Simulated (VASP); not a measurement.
**Workfunction calculation of CaS (part 1 of 2)**

- system: CaS (slab, 8 atoms in the cell)
- method: Kohn-Sham DFT of a periodic cell, PBE, VASP PAW PBE potentials, recommended, no spin polarisation (VASP 6.6.1)

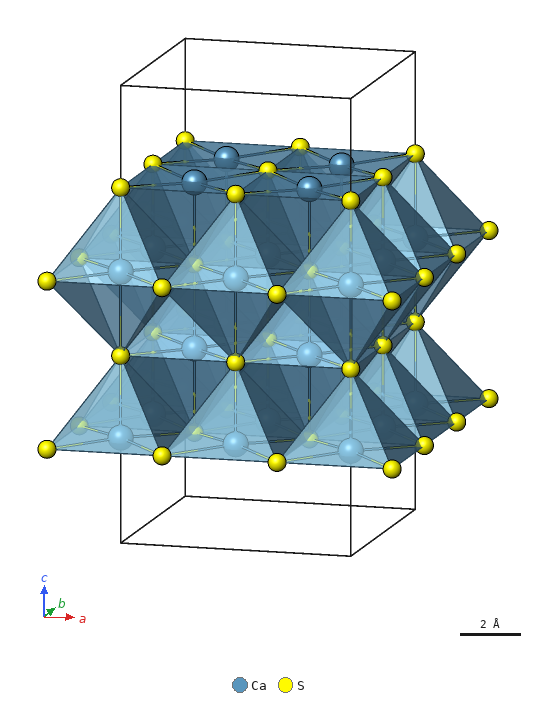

The input geometry (polyhedral view of the 2 × 2 repeat of the cell, with the vacuum cut short, seen slightly off an axis; polyhedra are completed across the faces of the cell).

INCAR:
```
ALGO = Normal ; DIPOL = 0.5 0.5 0.500
EDIFF = 1E-6 ; ENCUT = 230
GGA = PE ; IDIPOL = 3
ISIF = 2 ; ISMEAR = 0
KPAR = 2 ; LASPH = T
LCHARG = T ; LDIPOL = T
LREAL = F ; LVACPOTAV = T
LVHAR = T ; LWAVE = F
NELM = 80 ; PREC = Accurate
SIGMA = 0.03
```

KPOINTS:
```
k-points
0
Gamma
  7 7 1
```

POSCAR:
```
CaS                                     
1.0
    4.0038648600      0.0000000000      0.0000000000
    0.0000000000      4.0038648600      0.0000000000
    0.0000000000      0.0000000000     22.4934800000
  Ca              S             
     4     4
Direct
     0.0000000000000000    0.0000000000000000    0.3122971453159176
     0.5000000000000000    0.5000000000000000    0.4352377782771946
     1.0000000000000000    0.0000000000000000    0.5647622217228055
     0.5000000000000000    0.5000000000000000    0.6877028546840823
     0.5000000000000000    0.5000000000000000    0.3073753666737074
     1.0000000000000000    0.0000000000000000    0.4368343860049402
     0.5000000000000000    0.5000000000000000    0.5631656139950598
     1.0000000000000000    0.0000000000000000    0.6926246333262926
```

Hardware: 2 threads of Intel Xeon (Sapphire Rapids), 64 GiB of memory available, shared host.

Launch command:
```bash
cat potpaw_PBE.64/Ca_sv/POTCAR potpaw_PBE.64/S/POTCAR > POTCAR
mpirun -np 2 vasp_std > vasp.out
```

OSZICAR:
```
N       E                     dE             d eps       ncg     rms          rms(c)
DAV:   1     0.352280072075E+03    0.35228E+03   -0.22404E+04  1024   0.812E+02
DAV:   2    -0.553315631724E+01   -0.35781E+03   -0.34906E+03   946   0.275E+02
DAV:   3    -0.395199930173E+02   -0.33987E+02   -0.33835E+02  1080   0.657E+01
DAV:   4    -0.424559647837E+02   -0.29360E+01   -0.29336E+01  1384   0.194E+01
DAV:   5    -0.426032662376E+02   -0.14730E+00   -0.14729E+00  1224   0.329E+00    0.119E+01
DAV:   6    -0.409368923572E+02    0.16664E+01   -0.39149E+00   880   0.595E+00    0.858E+00
DAV:   7    -0.407716998080E+02    0.16519E+00   -0.16296E+00   992   0.425E+00    0.350E+00
DAV:   8    -0.407539651314E+02    0.17735E-01   -0.27724E-01   952   0.214E+00    0.775E-01
DAV:   9    -0.407487114837E+02    0.52536E-02   -0.30619E-02  1120   0.588E-01    0.384E-01
DAV:  10    -0.407461757836E+02    0.25357E-02   -0.76326E-03   920   0.298E-01    0.197E-01
DAV:  11    -0.407414266252E+02    0.47492E-02   -0.62091E-03   880   0.230E-01    0.115E-01
DAV:  12    -0.407413837783E+02    0.42847E-04   -0.14364E-03   936   0.117E-01    0.725E-02
DAV:  13    -0.407402853321E+02    0.10984E-02   -0.15622E-03   880   0.116E-01    0.399E-02
DAV:  14    -0.407405797335E+02   -0.29440E-03   -0.14659E-04  1096   0.428E-02    0.312E-02
DAV:  15    -0.407406022884E+02   -0.22555E-04   -0.53455E-04   832   0.655E-02    0.195E-02
DAV:  16    -0.407410330990E+02   -0.43081E-03   -0.89586E-05   808   0.249E-02    0.115E-02
DAV:  17    -0.407416518469E+02   -0.61875E-03   -0.69209E-05   654   0.182E-02    0.559E-03
DAV:  18    -0.407420432925E+02   -0.39145E-03   -0.45087E-05   714   0.134E-02    0.500E-03
DAV:  19    -0.407422262022E+02   -0.18291E-03   -0.34060E-05   694   0.103E-02    0.282E-03
DAV:  20    -0.407422652835E+02   -0.39081E-04   -0.45052E-06   722   0.416E-03    0.124E-03
DAV:  21    -0.407422727972E+02   -0.75138E-05   -0.67842E-07   606   0.222E-03    0.934E-04
DAV:  22    -0.407422741144E+02   -0.13172E-05   -0.10848E-07   542   0.102E-03    0.320E-04
DAV:  23    -0.407422744296E+02   -0.31516E-06   -0.61467E-08   536   0.751E-04
   1 F= -.40742274E+02 E0= -.40742274E+02  d E =-.297212E-32
```

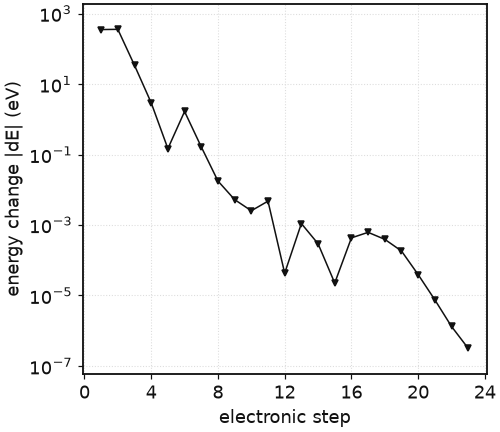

Convergence of the self-consistent field: energy change |dE| against the electronic step. It takes 23 electronic steps. The density is held fixed in the first few steps, and dE rises again when its update begins.

Parts of OUTCAR:
```
EDIFF = 1E-6
   ENCUT = 230
   GGA = PE
   ISIF = 2
   ISMEAR = 0
   LASPH = T
   LREAL = F
   NELM = 80
   PREC = Accurate

 ion  position               nearest neighbor table
   1  0.000  0.000  0.312-   6 2.80   5 2.83   5 2.83   5 2.83   5 2.83
   2  0.500  0.500  0.435-   6 2.83   6 2.83   6 2.83   6 2.83   5 2.88   7 2.88
   3  0.000  0.000  0.565-   7 2.83   7 2.83   7 2.83   7 2.83   8 2.88   6 2.88
   4  0.500  0.500  0.688-   7 2.80   8 2.83   8 2.83   8 2.83   8 2.83
   5  0.500  0.500  0.307-   1 2.83   1 2.83   1 2.83   1 2.83   2 2.88
   6  0.000  0.000  0.437-   1 2.80   2 2.83   2 2.83   2 2.83   2 2.83   3 2.88
   7  0.500  0.500  0.563-   4 2.80   3 2.83   3 2.83   3 2.83   3 2.83   2 2.88
   8  0.000  0.000  0.693-   4 2.83   4 2.83   4 2.83   4 2.83   3 2.88

  LATTYP: Found a simple tetragonal cell.
 ALAT       =     4.0038648600
 C/A-ratio  =     5.6179418603

  Lattice vectors:

 A1 = (   4.0038648600,   0.0000000000,   0.0000000000)
 A2 = (   0.0000000000,   4.0038648600,   0.0000000000)
 A3 = (   0.0000000000,   0.0000000000,  22.4934800000)

Analysis of symmetry for initial positions (statically):
=====================================================================
 Subroutine PRICEL returns:
 Original cell was already a primitive cell.

 Routine SETGRP: Setting up the symmetry group for a
 simple tetragonal supercell.

 Subroutine GETGRP returns: Found 16 space group operations
 (whereof  8 operations were pure point group operations)
 out of a pool of 16 trial point group operations.

The static configuration has the point symmetry C_4v.
 The point group associated with its full space group is D_4h.

Analysis of symmetry for dynamics (positions and initial velocities):
=====================================================================
 Subroutine PRICEL returns:
 Original cell was already a primitive cell.

 Routine SETGRP: Setting up the symmetry group for a
 simple tetragonal supercell.

 Subroutine GETGRP returns: Found 16 space group operations
 (whereof  8 operations were pure point group operations)
 out of a pool of 16 trial point group operations.

The dynamic configuration has the point symmetry C_4v.
 The point group associated with its full space group is D_4h.

 Subroutine INISYM returns: Found 16 space group operations
 (whereof  8 operations are pure point group operations),
 and found     1 'primitive' translations

----------------------------------------------------------------------------------------

                                     Primitive cell

  volume of cell :     360.5915

  direct lattice vectors                    reciprocal lattice vectors
     4.003864860  0.000000000  0.000000000     0.249758679  0.000000000  0.000000000
     0.000000000  4.003864860  0.000000000     0.000000000  0.249758679  0.000000000
     0.000000000  0.000000000 22.493480000     0.000000000  0.000000000  0.044457327

  length of vectors
     4.003864860  4.003864860 22.493480000     0.249758679  0.249758679  0.044457327

  position of ions in fractional coordinates (direct lattice)
     0.000000000  0.000000000  0.312297145
     0.500000000  0.500000000  0.435237778
     0.000000000  0.000000000  0.564762222
     0.500000000  0.500000000  0.687702855
     0.500000000  0.500000000  0.307375367
     0.000000000  0.000000000  0.436834386
     0.500000000  0.500000000  0.563165614
     0.000000000  0.000000000  0.692624633

  ion indices of the primitive-cell ions
   primitive index   ion index
                 1           1
                 2           2
                 3           3
                 4           4
                 5           5
                 6           6
                 7           7
                 8           8

----------------------------------------------------------------------------------------

 KPOINTS: k-points

Automatic generation of k-mesh.
 Grid dimensions read from file:
 generate k-points for:    7    7    1

 Generating k-lattice:

  Cartesian coordinates                     Fractional coordinates (reciprocal lattice)
     0.035679811  0.000000000  0.000000000     0.142857143  0.000000000  0.000000000
     0.000000000  0.035679811  0.000000000     0.000000000  0.142857143  0.000000000
     0.000000000  0.000000000  0.044457327     0.000000000  0.000000000  1.000000000

  Length of vectors
     0.035679811  0.035679811  0.044457327

  Shift w.r.t. Gamma in fractional coordinates (k-lattice)
     0.000000000  0.000000000  0.000000000

 Subroutine IBZKPT returns following result:
 ===========================================

 Found     10 irreducible k-points:

 Following reciprocal coordinates:
            Coordinates               Weight
  0.000000  0.000000  0.000000      1.000000
  0.142857  0.000000  0.000000      4.000000
  0.285714  0.000000  0.000000      4.000000
  0.428571  0.000000  0.000000      4.000000
  0.142857  0.142857  0.000000      4.000000
  0.285714  0.142857  0.000000      8.000000
  0.428571  0.142857  0.000000      8.000000
  0.285714  0.285714  0.000000      4.000000
  0.428571  0.285714  0.000000      8.000000
  0.428571  0.428571  0.000000      4.000000
   k-points           NKPTS =     10   k-points in BZ     NKDIM =     10   number of bands    NBANDS=     38
   number of dos      NEDOS =    301   number of ions     NIONS =      8
   total plane-waves  NPLWV =  44800
   dimension x,y,z NGX =    20 NGY =   20 NGZ =  112
   dimension x,y,z NGXF=    40 NGYF=   40 NGZF=  224
   ions per type =               4   4
   NGX,Y,Z   is equivalent  to a cutoff of   8.30,  8.30,  8.28 a.u.
   NGXF,Y,Z  is equivalent  to a cutoff of  16.61, 16.61, 16.56 a.u.
 SYSTEM =  unknown system
   PREC   = accura    normal or accurate (medium, high low for compatibility)
   ISTART =      0    job   : 0-new  1-cont  2-samecut
   ICHARG =      2    charge: 1-file 2-atom 10-const
   ISPIN  =      1    spin polarized calculation?
   LNONCOLLINEAR =      F non collinear calculations
   LSORBIT =      F    spin-orbit coupling
   LASPH  =      T    aspherical Exc in radial PAW
   ENCUT  =  230.0 eV  16.90 Ry    4.11 a.u.   4.95  4.95 27.81*2*pi/ulx,y,z
   NELM   =     80;   NELMIN=  2; NELMDL= -5     # of ELM steps
   EDIFF  = 0.1E-05   stopping-criterion for ELM
   LREAL  =      F    real-space projection
   EDIFFG = 0.1E-04   stopping-criterion for IOM
   NSW    =      0    number of steps for IOM
   IBRION =     -1    ionic relax: 0-MD 1-quasi-New 2-CG
   NFREE  =      0    steps in history (QN), initial steepest desc. (CG)
   ISIF   =      2    stress and relaxation
   ISYM   =      2    0-nonsym 1-usesym 2-fastsym
   POTIM  = 0.5000    time-step for ionic-motion
   TEBEG  =    0.0;   TEEND  =   0.0 temperature during run
   PSTRESS=    0.0 pullay stress
   NELECT =      64.0000    total number of electrons
   NUPDOWN=      -1.0000    fix difference up-down
   EMIN   =  10.00;   EMAX   =-10.00  energy-range for DOS
   EFERMI =   0.00;   METHOD = LEGACY
   ISMEAR =     0;   SIGMA  =   0.03  broadening in eV -4-tet -1-fermi 0-gaus
   EFERMI_NEDOS =   21; number of points for ismear=-14 and -15
   IALGO  =     38    algorithm
   IMIX   =      4    mixing-type and parameters
     AMIX     =   0.40;   BMIX     =  1.00
     AMIX_MAG =   1.60;   BMIX_MAG =  1.00
  volume/ion in A,a.u.               =      45.07       304.17
  Fermi-wavevector in a.u.,A,eV,Ry     =   0.920018  1.738582 11.516422  0.846433
  Thomas-Fermi vector in A             =   2.045277
   LORBIT       =      0    0 simple, 1 ext, 2 COOP (PROOUT), +10 PAW based schemes
   GGA     = PE    functional components
   LHFCALC =     F    Hartree Fock is set to
   AEXX    =    0.0000 exact exchange contribution
   IVDW    =     0    specifies the selected vdW correction
   LEPSILON=     F    determine dielectric tensor
   LRPA    =     F    only Hartree local field effects (RPA)
 non-spin polarized calculation
 Gauss-broadening in eV      SIGMA  =   0.03
  energy-cutoff  :      230.00
  volume of cell :      360.59
 maximum number of plane-waves:      2883
 NGX is ok and might be reduce to    20
   NGX =  9   NGY =  9   NGZ = 55

 number of electron      64.0000158 magnetization

 dipolmoment           0.000000      0.000000     -0.000000 electrons x Angstroem

 Free energy of the ion-electron system (eV)
  ---------------------------------------------------
  ext. energy  EPLUGINS =         0.00000000
  ---------------------------------------------------
  free energy    TOTEN  =       -40.74227443 eV

  energy without entropy =      -40.74227443  energy(sigma->0) =      -40.74227443

 E-fermi :  -0.7102     XC(G=0):  -5.3254     alpha+bet : -5.5890
```

(Continued in part 2 of 2.)

The VASP run behind this needed 31 s of wall time on 2 MPI ranks of Intel Xeon Platinum 8488C (Sapphire Rapids). The machine was shared, so the time is rough.

A closer look at the VASP input:

There is a fault in the input of the VASP run above. ENCUT = 230 eV lies below the default cutoff (ENMAX) of the Ca_sv potential. An incomplete basis shows most in the stress, where it acts as a false pressure (Pulay stress), and so also in a relaxed cell. The usual choice for stresses is about 1.3 times the largest ENMAX.

The run was repeated with this line in the INCAR, and nothing else changed:

```
ENCUT = 350
```

|  | first run | second run |
| --- | --- | --- |
| pressure (GPa) | -1.02 | -0.17 |

With the change the pressure rises by 0.85 GPa. As far as this setting goes, the second run's values are the better ones. The other settings and the input cell are as before, and weren't tested.

Both runs used VASP 6.6.1, the later one in a build with local bug fixes that don't change this comparison. The second took 121 s on one core of an Intel Xeon Platinum 8375C, on a shared host.
